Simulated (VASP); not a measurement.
# Run report: Al, workfunction calculation (part 2 of 2)

Continued. System: Al (slab, 9 atoms in the cell). Method: Kohn-Sham DFT of a periodic cell, PBEsol, VASP PAW PBE potentials, recommended, no spin polarisation (VASP 6.6.1); cutoff 520 eV, 16×16×1 k-mesh, methfessel-paxton of 0.1 eV. 

Geometry of the input (Å; fractional positions):
```
2.8567  0.0000  0.0000
1.4284  2.4740  0.0000
0.0000  0.0000  33.6600
Al 0.3333  0.3333  0.2227
Al 0.6667  0.6667  0.2924
Al 0.0000  0.0000  0.3613
Al 0.3333  0.3333  0.4307
Al 0.6667  0.6667  0.5000
Al 0.0000  0.0000  0.5693
Al 0.3333  0.3333  0.6387
Al 0.6667  0.6667  0.7076
Al 0.0000  0.0000  0.7773
```

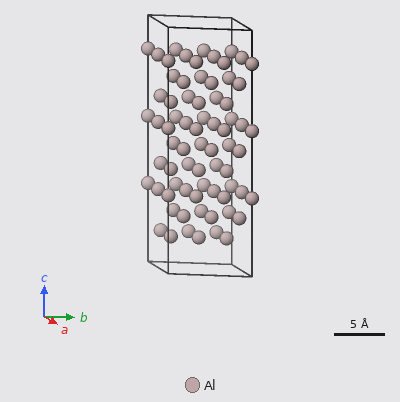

Figure 1. The structure (spheres-only view of the 2 × 3 repeat of the cell, with the vacuum cut short, seen slightly off an axis).

## Parts of OUTCAR, continued
```
   k-points           NKPTS =     30   k-points in BZ     NKDIM =     30   number of bands    NBANDS=     18
   number of dos      NEDOS =    301   number of ions     NIONS =      9
   total plane-waves  NPLWV = 144000
   dimension x,y,z NGX =    24 NGY =   24 NGZ =  250
   dimension x,y,z NGXF=    48 NGYF=   48 NGZF=  500
   ions per type =               9
   NGX,Y,Z   is equivalent  to a cutoff of  13.97, 13.97, 12.35 a.u.
   NGXF,Y,Z  is equivalent  to a cutoff of  27.93, 27.93, 24.69 a.u.
 SYSTEM =  unknown system
   PREC   = accura    normal or accurate (medium, high low for compatibility)
   ISTART =      0    job   : 0-new  1-cont  2-samecut
   ICHARG =      2    charge: 1-file 2-atom 10-const
   ISPIN  =      1    spin polarized calculation?
   LNONCOLLINEAR =      F non collinear calculations
   LSORBIT =      F    spin-orbit coupling
   LASPH  =      T    aspherical Exc in radial PAW
   ENCUT  =  520.0 eV  38.22 Ry    6.18 a.u.   5.31  5.31 62.59*2*pi/ulx,y,z
   NELM   =     80;   NELMIN=  2; NELMDL= -5     # of ELM steps
   EDIFF  = 0.1E-05   stopping-criterion for ELM
   LREAL  =      F    real-space projection
   EDIFFG = 0.1E-04   stopping-criterion for IOM
   NSW    =      0    number of steps for IOM
   IBRION =     -1    ionic relax: 0-MD 1-quasi-New 2-CG
   NFREE  =      0    steps in history (QN), initial steepest desc. (CG)
   ISIF   =      2    stress and relaxation
   ISYM   =      2    0-nonsym 1-usesym 2-fastsym
   POTIM  = 0.5000    time-step for ionic-motion
   TEBEG  =    0.0;   TEEND  =   0.0 temperature during run
   PSTRESS=    0.0 pullay stress
   NELECT =      27.0000    total number of electrons
   NUPDOWN=      -1.0000    fix difference up-down
   EMIN   =  10.00;   EMAX   =-10.00  energy-range for DOS
   EFERMI =   0.00;   METHOD = LEGACY
   ISMEAR =     1;   SIGMA  =   0.10  broadening in eV -4-tet -1-fermi 0-gaus
   EFERMI_NEDOS =   21; number of points for ismear=-14 and -15
   IALGO  =     68    algorithm
   IMIX   =      4    mixing-type and parameters
     AMIX     =   0.40;   BMIX     =  1.00
     AMIX_MAG =   1.60;   BMIX_MAG =  1.00
  volume/ion in A,a.u.               =      26.43       178.37
  Fermi-wavevector in a.u.,A,eV,Ry     =   0.792630  1.497853  8.548025  0.628262
  Thomas-Fermi vector in A             =   1.898406
   LORBIT       =      0    0 simple, 1 ext, 2 COOP (PROOUT), +10 PAW based schemes
   GGA     = PS    functional components
   LHFCALC =     F    Hartree Fock is set to
   AEXX    =    0.0000 exact exchange contribution
   IVDW    =     0    specifies the selected vdW correction
   LEPSILON=     F    determine dielectric tensor
   LRPA    =     F    only Hartree local field effects (RPA)
 non-spin polarized calculation
 RMM-DIIS sequential band-by-band and
 Methfessel and Paxton  Order N= 1 SIGMA  =   0.10
  energy-cutoff  :      520.00
  volume of cell :      237.89
 maximum number of plane-waves:      6446
 NGX is ok and might be reduce to    24
   NGX = 11   NGY = 11   NGZ =125

 number of electron      27.0000000 magnetization

 Free energy of the ion-electron system (eV)
  ---------------------------------------------------
  ext. energy  EPLUGINS =         0.00000000
  ---------------------------------------------------
  free energy    TOTEN  =       -36.00058470 eV

  energy without entropy =      -36.00225418  energy(sigma->0) =      -36.00114120

 E-fermi :   3.4583     XC(G=0):  -6.9407

 val. band max:        3.4276442381   @ k =   0.2500   0.1250   0.0000
 cond. band min:       3.5056339735   @ k =   0.2500   0.0625   0.0000
 fundamental gap:      0.0779897354
 Fermi energy:         3.4582928955

 k-point     1 :       0.0000    0.0000    0.0000
  band No.  band energies     occupation
      1      -7.6052      2.00000
      2      -7.3678      2.00000
      3      -6.9778      2.00000
      4      -6.4333      2.00000
      5      -5.7650      2.00000
      6      -4.9690      2.00000
      7      -4.0177      2.00000
      8      -2.9323      2.00000
      9      -1.6991      2.00000
     10      -0.5325      2.00000
     11       0.9214      2.00000
     12       2.4011      2.00000
     13       3.9068     -0.00000
     14       5.3675     -0.00000
     15       6.5956      0.00000
     16       7.4760      0.00000
     17       7.6662      0.00000
     18       9.0768      0.00000

 k-point     2 :       0.0625   -0.0000    0.0000
  band No.  band energies     occupation
      1      -7.5108      2.00000
      2      -7.2735      2.00000
      3      -6.8837      2.00000
      4      -6.3395      2.00000
      5      -5.6717      2.00000
      6      -4.8761      2.00000
      7      -3.9253      2.00000
      8      -2.8405      2.00000
      9      -1.6070      2.00000
     10      -0.4442      2.00000
     11       1.0099      2.00000
     12       2.4885      2.00000
     13       3.9928     -0.00000
     14       5.4525     -0.00000
     15       6.6824      0.00000
     16       7.5648      0.00000
     17       7.7566      0.00000
     18       9.1580      0.00000

 k-point     3 :       0.1250   -0.0000    0.0000
  band No.  band energies     occupation
      1      -7.2280      2.00000
      2      -6.9912      2.00000
      3      -6.6021      2.00000
      4      -6.0588      2.00000
      5      -5.3921      2.00000
      6      -4.5979      2.00000
      7      -3.6486      2.00000
      8      -2.5653      2.00000
      9      -1.3314      2.00000
     10      -0.1797      2.00000
     11       1.2746      2.00000
     12       2.7493      2.00000
     13       4.2481     -0.00000
     14       5.7017      0.00000
     15       6.9352      0.00000
     16       7.8229      0.00000
     17       8.0216      0.00000
     18      10.0852      0.00000

 k-point     4 :       0.1875   -0.0000    0.0000
  band No.  band energies     occupation
      1      -6.7580      2.00000
      2      -6.5219      2.00000
      3      -6.1339      2.00000
      4      -5.5922      2.00000
      5      -4.9274      2.00000
      6      -4.1356      2.00000
      7      -3.1890      2.00000
      8      -2.1086      2.00000
      9      -0.8750      2.00000
     10       0.2601      2.00000
     11       1.7119      2.00000
     12       3.1759      2.00048
     13       4.6551     -0.00000
     14       6.0678      0.00000
     15       7.2139      0.00000
     16       7.8608      0.00000
     17       7.8962      0.00000
     18       8.2338      0.00000

 k-point     5 :       0.2500   -0.0000    0.0000
  band No.  band energies     occupation
      1      -6.1027      2.00000
      2      -5.8675      2.00000
      3      -5.4812      2.00000
      4      -4.9416      2.00000
      5      -4.2796      2.00000
      6      -3.4913      2.00000
      7      -2.5488      2.00000
      8      -1.4733      2.00000
      9      -0.2432      2.00000
     10       0.8723      2.00000
     11       2.3085      2.00000
     12       3.7239     -0.00112
     13       4.9642     -0.00000
     14       5.5722      0.00000
     15       5.9365      0.00000
     16       6.0969      0.00000
     17       6.6022      0.00000
     18       6.9000      0.00000

 [... the levels of 18 k-points are left out ...]

 k-point    24 :       0.4375    0.1875    0.0000
  band No.  band energies     occupation
      1      -4.1548      2.00000
      2      -3.9228      2.00000
      3      -3.5415      2.00000
      4      -3.0091      2.00000
      5      -2.3567      2.00000
      6      -1.5812      2.00000
      7      -0.6566      2.00000
      8       0.3908      2.00000
      9       1.5570      2.00000
     10       2.5786      2.00000
     11       2.9783      2.00000
     12       3.2455      2.01035
     13       3.6587     -0.01578
     14       4.1034     -0.00000
     15       4.2338     -0.00000
     16       4.4246     -0.00000
     17       4.7555     -0.00000
     18       4.8293     -0.00000

 [... further k-points ...]

------------------------ aborting loop because EDIFF is reached ----------------------------------------

  FORCE on cell =-STRESS in cart. coord.  units (eV):
  Direction    XX          YY          ZZ          XY          YZ          ZX
  --------------------------------------------------------------------------------------
  -------------------------------------------------------------------------------------
  Total       -2.5764616     -2.5764616     -1.0240399      0.0000000      0.0000000      0.0000000
  in kB      -17.3523096    -17.3523095     -6.8968452      0.0000000      0.0000000      0.0000000
  external PRESSURE =     -13.8671548 kB  Pullay stress =       0.0000000 kB

 VOLUME and BASIS-vectors are now :
 -----------------------------------------------------------------------------
  energy-cutoff  :      520.00
  volume of cell :      237.89
      direct lattice vectors                 reciprocal lattice vectors
     2.856711400  0.000000000  0.000000000     0.350052861 -0.202103114  0.000000000
     1.428355700  2.473984640  0.000000000     0.000000000  0.404206228  0.000000000
     0.000000000  0.000000000 33.659960700     0.000000000  0.000000000  0.029708888

 POSITION                                       TOTAL-FORCE (eV/Angst)
 -----------------------------------------------------------------------------------
      1.42836      0.82466      7.49440         0.000000     -0.000000      0.054869
      2.85671      1.64932      9.84071         0.000000     -0.000000     -0.003153
      0.00000      0.00000     12.16070         0.000000     -0.000000      0.008133
      1.42836      0.82466     14.49751         0.000000     -0.000000     -0.009863
      2.85671      1.64932     16.82998        -0.000000     -0.000000     -0.000000
      0.00000      0.00000     19.16245        -0.000000     -0.000000      0.009863
      1.42836      0.82466     21.49926        -0.000000     -0.000000     -0.008133
      2.85671      1.64932     23.81926        -0.000000      0.000000      0.003153
      0.00000      0.00000     26.16556        -0.000000      0.000000     -0.054869
 -----------------------------------------------------------------------------------
    total drift:                               -0.000000     -0.000000      0.000001

  FREE ENERGIE OF THE ION-ELECTRON SYSTEM (eV)
  ---------------------------------------------------
  free  energy   TOTEN  =       -36.0005847024 eV

  energy  without entropy=      -36.0022541824  energy(sigma->0) =      -36.00114120
```

## CONTCAR
```
Al
   1.00000000000000
     2.8567114000000000    0.0000000000000000    0.0000000000000000
     1.4283557000000000    2.4739846399999998    0.0000000000000000
     0.0000000000000000    0.0000000000000000   33.6599606999999992
  Al
     9
Direct
     0.3333333300000021    0.3333333300000021    0.2226502454119128
     0.6666666699999979    0.6666666699999979    0.2923564073840268
     0.0000000000000000    0.0000000000000000    0.3612809356941966
     0.3333333300000021    0.3333333300000021    0.4307048301480378
     0.6666666699999979    0.6666666699999979    0.5000000000000000
     0.0000000000000000    0.0000000000000000    0.5692951698519622
     0.3333333300000021    0.3333333300000021    0.6387190643058034
     0.6666666699999979    0.6666666699999979    0.7076435926159732
     0.0000000000000000    0.0000000000000000    0.7773497545880872

  0.00000000E+00  0.00000000E+00  0.00000000E+00
  0.00000000E+00  0.00000000E+00  0.00000000E+00
  0.00000000E+00  0.00000000E+00  0.00000000E+00
  0.00000000E+00  0.00000000E+00  0.00000000E+00
  0.00000000E+00  0.00000000E+00  0.00000000E+00
  0.00000000E+00  0.00000000E+00  0.00000000E+00
  0.00000000E+00  0.00000000E+00  0.00000000E+00
  0.00000000E+00  0.00000000E+00  0.00000000E+00
  0.00000000E+00  0.00000000E+00  0.00000000E+00
```

## Results in brief

```json
{"quantity": "outcome", "value": "converged"}
{"quantity": "electrons treated", "value": "27"}
{"quantity": "free energy", "value": "−36.0006 eV"}
{"quantity": "Fermi energy of the self-consistent step", "value": "3.458 eV"}
{"quantity": "gap on the k-point mesh", "value": "none (metallic)"}
{"quantity": "largest force (length of the vector)", "value": "0.055 eV/Å"}
{"quantity": "wall time", "value": "89 s (CPU time 3 min)"}
{"quantity": "peak memory", "value": "0.38 GiB"}
```

Hardware: 2 MPI ranks of Intel Xeon 6975P-C (Granite Rapids). The host was shared with other jobs.

A second look at the settings:

There is a warning in the output of the VASP run above:

```
Your highest band is occupied at some k-points! Unless you are
performing a calculation for an insulator or semiconductor, without
unoccupied bands, you have included TOO FEW BANDS!! Please increase
the parameter NBANDS in file INCAR to ensure that the highest band
is unoccupied at all k-points. It is always recommended to include
a few unoccupied bands to accelerate the convergence of
molecular-dynamics runs (even for insulators or semiconductors),
since the presence of unoccupied bands improves wavefunction
prediction and helps to suppress 'band-crossings'.
```

With 18 bands the highest one wasn't always empty. A run without an empty band can't tell whether further states should be occupied, and if they should, its results are off.

The run was repeated with this line in the INCAR, all else as before:

```
NBANDS = 26
```

The warning no longer appears.

|  | first run | second run |
| --- | --- | --- |
| energy per atom, σ → 0 (eV) | -4.0001 | -4.0001 |
| pressure (GPa) | -1.39 | -1.39 |
| largest force on an atom (eV/Å) | 0.055 | 0.055 |

Here the values hardly move, which could only be known by checking.

Both runs used VASP 6.6.1, the later one in a build with local bug fixes. The second took 252 s on one core of an Intel Xeon 6975P-C, on a shared host.

Launch command:

```sh
cat potpaw_PBE.64/Al/POTCAR > POTCAR
mpirun -np 2 vasp_std > vasp.out
```
